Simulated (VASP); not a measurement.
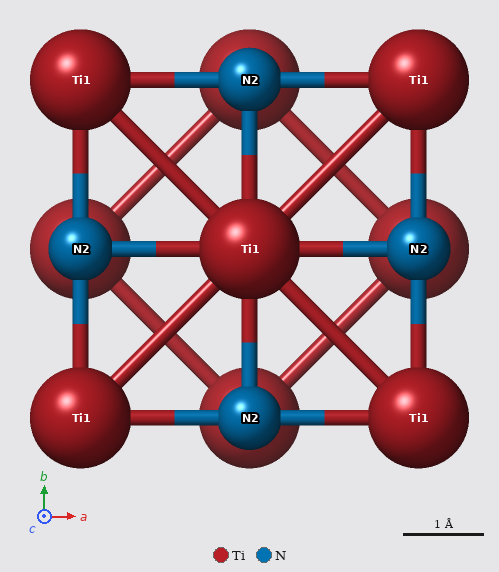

A crystal of TiN (set up in Fm-3m), before the relaxation. The picture is a ball-and-stick view of the conventional cell (4 times the calculation's cell), seen along the c axis. Lengths and directions refer to the drawn axes.

The run lets cell and atoms move.

The calculation used Kohn-Sham DFT of a periodic cell, PBEsol, VASP PAW PBE potentials, recommended (VASP).

Input
```
PREC = Accurate
ENCUT = 300
EDIFF = 1E-7
ISMEAR = 0
SIGMA = 0.1
LREAL = F
LASPH = T
NELM = 80
ALGO = Normal
ISIF = 3
LWAVE = F
LCHARG = F
GGA = PS
IBRION = 2
NSW = 90
EDIFFG = -0.005
```

Command:
```bash
cat potpaw_PBE.64/Ti_sv/POTCAR potpaw_PBE.64/N/POTCAR > POTCAR
mpirun -np 1 vasp_std > vasp.out
```

The structure:
```xyz
2
Lattice="0.0000 2.1206 2.1206 2.1206 0.0000 2.1206 2.1206 2.1206 0.0000" Properties=species:S:1:pos:R:3 pbc="T T T"
Ti    0.0000    0.0000    0.0000
N     2.1206    2.1206    2.1206
```

Where does the relaxation end?

Answer. After 6 geometry steps the energy has fallen by 77.0 meV per atom. All forces vanish by symmetry, so only the cell relaxes. Pressure: −30.45 GPa at the start and 0.02 GPa at the end. No atom moves by more than 0.005 Å relative to the cell. Cell: a = b = c 4.241 → 4.125 Å (−2.7 %). Volume −8.0 %. Among the contacts that change: Ti1–Ti1 2.999 → 2.917 Å, Ti1–N2 2.121 → 2.063 Å. The space group stays Fm-3m (No. 225). At step 1 the optimiser overshot: the energy rose above the start, and the next steps came back. It ran on 1 thread of Intel(R) Xeon(R) 6975P-C (Granite Rapids), on a shared host.

The end point in the same view:

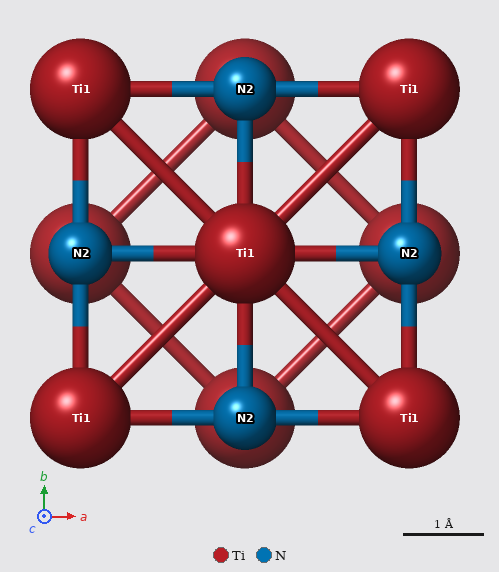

The PBEsol cell relaxation behind this (2 atoms in its input) needed 55 s of wall time on one MPI rank of Intel Xeon 6975P-C (Granite Rapids). The machine was shared with other jobs, which can slow a run.

A closer look at the VASP input:

There is a fault in the input of the VASP run above. ENCUT = 300 eV lies below the default cutoff (ENMAX) of the N potential. An incomplete basis shows most in the stress, where it acts as a false pressure (Pulay stress), and so also in a relaxed cell. The usual choice for stresses is about 1.3 times the largest ENMAX.

The run was repeated with this line in the INCAR, all else as before:

```
ENCUT = 520
```

|  | first run | second run |
| --- | --- | --- |
| relaxed volume per atom (Å³) | 8.77 | 9.30 |
| relaxed length of the first cell vector (Å) | 2.917 | 2.975 |

With the change the relaxed volume per atom grows by 0.53 Å³ (6.0 %). As far as this setting goes, the second run's values are the better ones. The other settings and the input cell are as before, and weren't tested. The table's cell vectors are those of the input file, which needn't be the axes named or drawn above.

Both runs used VASP 6.6.1, the later one in a build with local bug fixes that don't change this comparison. The second took 76 s on one core of an Intel Xeon Platinum 8375C, on a shared host.
